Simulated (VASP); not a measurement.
**Workfunction calculation of Al (part 2 of 2)**

Al (slab, 9 atoms in the cell); Kohn-Sham DFT of a periodic cell, PBE, VASP PAW PBE potentials, recommended, no spin polarisation (VASP 6.6.1); cutoff 520 eV, 18×18×1 k-mesh, methfessel-paxton of 0.2 eV. 

Geometry of the input (Å; fractional positions):
```
2.8567  0.0000  0.0000
1.4284  2.4740  0.0000
0.0000  0.0000  33.6600
Al 0.3333  0.3333  0.2225
Al 0.6667  0.6667  0.2924
Al 0.0000  0.0000  0.3613
Al 0.3333  0.3333  0.4307
Al 0.6667  0.6667  0.5000
Al 0.0000  0.0000  0.5693
Al 0.3333  0.3333  0.6387
Al 0.6667  0.6667  0.7076
Al 0.0000  1.0000  0.7775
```

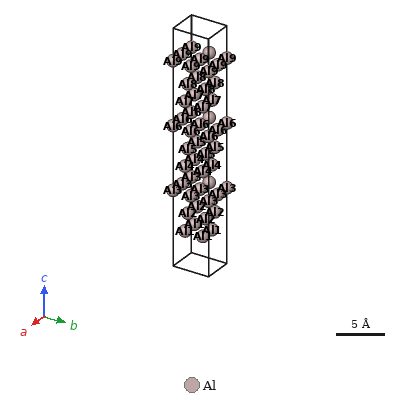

The structure (spheres-only view of the 2 × 2 repeat of the cell, with the vacuum cut short, seen slightly off an axis; atoms are numbered from 1 in the order of the input).

Parts of OUTCAR, continued
```
   k-points           NKPTS =     37   k-points in BZ     NKDIM =     37   number of bands    NBANDS=     18
   number of dos      NEDOS =    301   number of ions     NIONS =      9
   total plane-waves  NPLWV = 144000
   dimension x,y,z NGX =    24 NGY =   24 NGZ =  250
   dimension x,y,z NGXF=    48 NGYF=   48 NGZF=  500
   ions per type =               9
   NGX,Y,Z   is equivalent  to a cutoff of  13.97, 13.97, 12.35 a.u.
   NGXF,Y,Z  is equivalent  to a cutoff of  27.93, 27.93, 24.69 a.u.
 SYSTEM =  Al
   PREC   = accura    normal or accurate (medium, high low for compatibility)
   ISTART =      0    job   : 0-new  1-cont  2-samecut
   ICHARG =      2    charge: 1-file 2-atom 10-const
   ISPIN  =      1    spin polarized calculation?
   LNONCOLLINEAR =      F non collinear calculations
   LSORBIT =      F    spin-orbit coupling
   LASPH  =      T    aspherical Exc in radial PAW
   ENCUT  =  520.0 eV  38.22 Ry    6.18 a.u.   5.31  5.31 62.59*2*pi/ulx,y,z
   NELM   =     80;   NELMIN=  2; NELMDL= -5     # of ELM steps
   EDIFF  = 0.1E-05   stopping-criterion for ELM
   LREAL  =      F    real-space projection
   EDIFFG = 0.1E-04   stopping-criterion for IOM
   NSW    =      0    number of steps for IOM
   IBRION =     -1    ionic relax: 0-MD 1-quasi-New 2-CG
   NFREE  =      0    steps in history (QN), initial steepest desc. (CG)
   ISIF   =      2    stress and relaxation
   ISYM   =      2    0-nonsym 1-usesym 2-fastsym
   POTIM  = 0.5000    time-step for ionic-motion
   TEBEG  =    0.0;   TEEND  =   0.0 temperature during run
   PSTRESS=    0.0 pullay stress
   NELECT =      27.0000    total number of electrons
   NUPDOWN=      -1.0000    fix difference up-down
   EMIN   =  10.00;   EMAX   =-10.00  energy-range for DOS
   EFERMI =   0.00;   METHOD = LEGACY
   ISMEAR =     1;   SIGMA  =   0.20  broadening in eV -4-tet -1-fermi 0-gaus
   EFERMI_NEDOS =   21; number of points for ismear=-14 and -15
   IALGO  =     38    algorithm
   IMIX   =      4    mixing-type and parameters
     AMIX     =   0.40;   BMIX     =  1.00
     AMIX_MAG =   1.60;   BMIX_MAG =  1.00
  volume/ion in A,a.u.               =      26.43       178.37
  Fermi-wavevector in a.u.,A,eV,Ry     =   0.792630  1.497853  8.548025  0.628262
  Thomas-Fermi vector in A             =   1.898406
   LORBIT       =      0    0 simple, 1 ext, 2 COOP (PROOUT), +10 PAW based schemes
   GGA     = PE    functional components
   LHFCALC =     F    Hartree Fock is set to
   AEXX    =    0.0000 exact exchange contribution
   IVDW    =     0    specifies the selected vdW correction
   LEPSILON=     F    determine dielectric tensor
   LRPA    =     F    only Hartree local field effects (RPA)
 non-spin polarized calculation
 Methfessel and Paxton  Order N= 1 SIGMA  =   0.20
  energy-cutoff  :      520.00
  volume of cell :      237.89
 maximum number of plane-waves:      6454
 NGX is ok and might be reduce to    24
   NGX = 11   NGY = 11   NGZ =125

 number of electron      27.0000000 magnetization

 Free energy of the ion-electron system (eV)
  ---------------------------------------------------
  ext. energy  EPLUGINS =         0.00000000
  ---------------------------------------------------
  free energy    TOTEN  =       -33.00364597 eV

  energy without entropy =      -33.00631799  energy(sigma->0) =      -33.00453664

 E-fermi :   3.4865     XC(G=0):  -6.9134

 val. band max:        3.4749408844   @ k =  -0.4444   0.2222   0.0000
 cond. band min:       3.5007521898   @ k =   0.5000   0.2222   0.0000
 fundamental gap:      0.0258113053
 Fermi energy:         3.4864590137

 k-point     1 :       0.0000    0.0000    0.0000
  band No.  band energies     occupation
      1      -7.5491      2.00000
      2      -7.3184      2.00000
      3      -6.9252      2.00000
      4      -6.3818      2.00000
      5      -5.7151      2.00000
      6      -4.9215      2.00000
      7      -3.9743      2.00000
      8      -2.8885      2.00000
      9      -1.6538      2.00000
     10      -0.4839      2.00000
     11       0.9744      2.00000
     12       2.4558      2.00000
     13       3.9597     -0.00412
     14       5.4115     -0.00000
     15       6.5971     -0.00000
     16       7.4389     -0.00000
     17       7.6663      0.00000
     18       9.0134      0.00000

 k-point     2 :       0.0556    0.0000    0.0000
  band No.  band energies     occupation
      1      -7.4745      2.00000
      2      -7.2439      2.00000
      3      -6.8509      2.00000
      4      -6.3077      2.00000
      5      -5.6413      2.00000
      6      -4.8480      2.00000
      7      -3.9013      2.00000
      8      -2.8159      2.00000
      9      -1.5810      2.00000
     10      -0.4142      2.00000
     11       1.0444      2.00000
     12       2.5249      2.00000
     13       4.0278     -0.00087
     14       5.4788     -0.00000
     15       6.6664     -0.00000
     16       7.5094      0.00000
     17       7.7374      0.00000
     18       9.0808      0.00000

 k-point     3 :       0.1111    0.0000    0.0000
  band No.  band energies     occupation
      1      -7.2509      2.00000
      2      -7.0207      2.00000
      3      -6.6282      2.00000
      4      -6.0857      2.00000
      5      -5.4202      2.00000
      6      -4.6280      2.00000
      7      -3.6824      2.00000
      8      -2.5983      2.00000
      9      -1.3631      2.00000
     10      -0.2050      2.00000
     11       1.2539      2.00000
     12       2.7314      2.00000
     13       4.2304     -0.00000
     14       5.6777     -0.00000
     15       6.8703     -0.00000
     16       7.7169      0.00000
     17       7.9471      0.00000
     18       9.2659      0.00000

 k-point     4 :       0.1667    0.0000    0.0000
  band No.  band energies     occupation
      1      -6.8791      2.00000
      2      -6.6494      2.00000
      3      -6.2578      2.00000
      4      -5.7165      2.00000
      5      -5.0525      2.00000
      6      -4.2621      2.00000
      7      -3.3186      2.00000
      8      -2.2366      2.00000
      9      -1.0015      2.00000
     10       0.1430      2.00000
     11       1.6009      2.00000
     12       3.0713      2.01242
     13       4.5589     -0.00000
     14       5.9890     -0.00000
     15       7.1734     -0.00000
     16       7.9938      0.00000
     17       8.2534      0.00000
     18       8.6631      0.00000

 k-point     5 :       0.2222   -0.0000    0.0000
  band No.  band energies     occupation
      1      -6.3602      2.00000
      2      -6.1313      2.00000
      3      -5.7409      2.00000
      4      -5.2013      2.00000
      5      -4.5395      2.00000
      6      -3.7517      2.00000
      7      -2.8114      2.00000
      8      -1.7329      2.00000
      9      -0.4995      2.00000
     10       0.6285      2.00000
     11       2.0794      2.00000
     12       3.5293      0.64666
     13       4.9614     -0.00000
     14       6.1386     -0.00000
     15       6.7360     -0.00000
     16       6.9026     -0.00000
     17       7.1550     -0.00000
     18       7.5624      0.00000

 [... the levels of 18 k-points are left out ...]

 k-point    24 :       0.5000    0.1111    0.0000
  band No.  band energies     occupation
      1      -2.6367      2.00000
      2      -2.4142      2.00000
      3      -2.0346      2.00000
      4      -1.5112      2.00000
      5      -0.8747      2.00000
      6      -0.1678      2.00000
      7      -0.0334      2.00000
      8       0.1476      2.00000
      9       0.4928      2.00000
     10       0.7132      2.00000
     11       0.9973      2.00000
     12       1.6091      2.00000
     13       2.1499      2.00000
     14       2.6184      2.00000
     15       3.2470      2.07067
     16       3.4547      1.26465
     17       4.2182     -0.00000
     18       4.4531     -0.00000

 [... further k-points ...]

------------------------ aborting loop because EDIFF is reached ----------------------------------------

  FORCE on cell =-STRESS in cart. coord.  units (eV):
  Direction    XX          YY          ZZ          XY          YZ          ZX
  --------------------------------------------------------------------------------------
  -------------------------------------------------------------------------------------
  Total       -1.2269598     -1.2269598      0.0194866      0.0000000     -0.0000000      0.0000000
  in kB       -8.2634985     -8.2634985      0.1312409      0.0000000     -0.0000000      0.0000000
  external PRESSURE =      -5.4652520 kB  Pullay stress =       0.0000000 kB

 VOLUME and BASIS-vectors are now :
 -----------------------------------------------------------------------------
  energy-cutoff  :      520.00
  volume of cell :      237.89
      direct lattice vectors                 reciprocal lattice vectors
     2.856711396  0.000000000  0.000000000     0.350052862 -0.202103114  0.000000000
     1.428355698  2.473984640  0.000000000     0.000000000  0.404206228  0.000000000
     0.000000000  0.000000000 33.659960700     0.000000000  0.000000000  0.029708888

 POSITION                                       TOTAL-FORCE (eV/Angst)
 -----------------------------------------------------------------------------------
      1.42836      0.82466      7.49089         0.000000     -0.000000     -0.003373
      2.85671      1.64932      9.84371        -0.000000     -0.000000     -0.000155
      0.00000      0.00000     12.16275        -0.000000     -0.000000      0.000472
      1.42836      0.82466     14.49804        -0.000000      0.000000      0.005985
      2.85671      1.64932     16.82998         0.000000     -0.000000     -0.000000
      0.00000      0.00000     19.16192         0.000000      0.000000     -0.005985
      1.42836      0.82466     21.49721         0.000000      0.000000     -0.000472
      2.85671      1.64932     23.81625         0.000000      0.000000      0.000155
      0.00000      0.00000     26.16907        -0.000000      0.000000      0.003373
 -----------------------------------------------------------------------------------
    total drift:                               -0.000000     -0.000000      0.000000

  FREE ENERGIE OF THE ION-ELECTRON SYSTEM (eV)
  ---------------------------------------------------
  free  energy   TOTEN  =       -33.0036459669 eV

  energy  without entropy=      -33.0063179902  energy(sigma->0) =      -33.00453664
```

CONTCAR
```
Al
   1.00000000000000
     2.8567113960000001    0.0000000000000000    0.0000000000000000
     1.4283556980000001    2.4739846401999999    0.0000000000000000
     0.0000000000000000    0.0000000000000000   33.6599607002000027
  Al
     9
Direct
     0.3333333332999970    0.3333333332999970    0.2225461329281160
     0.6666666667000030    0.6666666667000030    0.2924457532909415
     0.0000000000000000    0.0000000000000000    0.3613416814447561
     0.3333333332999970    0.3333333332999970    0.4307206316663468
     0.6666666667000030    0.6666666667000030    0.5000000000000000
     0.0000000000000000    0.0000000000000000    0.5692793683336532
     0.3333333332999970    0.3333333332999970    0.6386583185552439
     0.6666666667000030    0.6666666667000030    0.7075542467090585
     0.0000000000000000    0.0000000000000000    0.7774538670718840

  0.00000000E+00  0.00000000E+00  0.00000000E+00
  0.00000000E+00  0.00000000E+00  0.00000000E+00
  0.00000000E+00  0.00000000E+00  0.00000000E+00
  0.00000000E+00  0.00000000E+00  0.00000000E+00
  0.00000000E+00  0.00000000E+00  0.00000000E+00
  0.00000000E+00  0.00000000E+00  0.00000000E+00
  0.00000000E+00  0.00000000E+00  0.00000000E+00
  0.00000000E+00  0.00000000E+00  0.00000000E+00
  0.00000000E+00  0.00000000E+00  0.00000000E+00
```

Key numbers

- outcome: converged
- electrons treated: 27
- free energy: −33.0036 eV
- Fermi energy of the self-consistent step: 3.486 eV
- gap on the k-point mesh: none (metallic)
- largest force (length of the vector): 0.006 eV/Å
- wall time: 37 s (CPU time 4.9 min)
- peak memory: 0.43 GiB

Hardware: 8 MPI ranks of AMD EPYC 9R45 (Zen 5). The host was shared with other jobs.

Checking the settings:

The output of the VASP run above holds a warning:

```
Your highest band is occupied at some k-points! Unless you are
performing a calculation for an insulator or semiconductor, without
unoccupied bands, you have included TOO FEW BANDS!! Please increase
the parameter NBANDS in file INCAR to ensure that the highest band
is unoccupied at all k-points. It is always recommended to include
a few unoccupied bands to accelerate the convergence of
molecular-dynamics runs (even for insulators or semiconductors),
since the presence of unoccupied bands improves wavefunction
prediction and helps to suppress 'band-crossings'.
```

With 18 bands the highest one wasn't always empty. A run without an empty band can't tell whether further states should be occupied, and if they should, its results are off.

So the calculation was run again with this line in the INCAR, and nothing else changed:

```
NBANDS = 26
```

The warning no longer appears.

|  | first run | second run |
| --- | --- | --- |
| energy per atom, σ → 0 (eV) | -3.6672 | -3.6672 |
| pressure (GPa) | -0.55 | -0.55 |
| largest force on an atom (eV/Å) | 0.006 | 0.006 |

Here the values hardly move, which could only be known by checking.

Both runs used VASP 6.6.1, the later one in a build with local bug fixes. The second took 5.7 min on one core of an Intel Xeon 6975P-C, on a shared host.

Command line:

```sh
cat potpaw_PBE.64/Al/POTCAR > POTCAR
mpirun -np 8 vasp_std > vasp.out
```
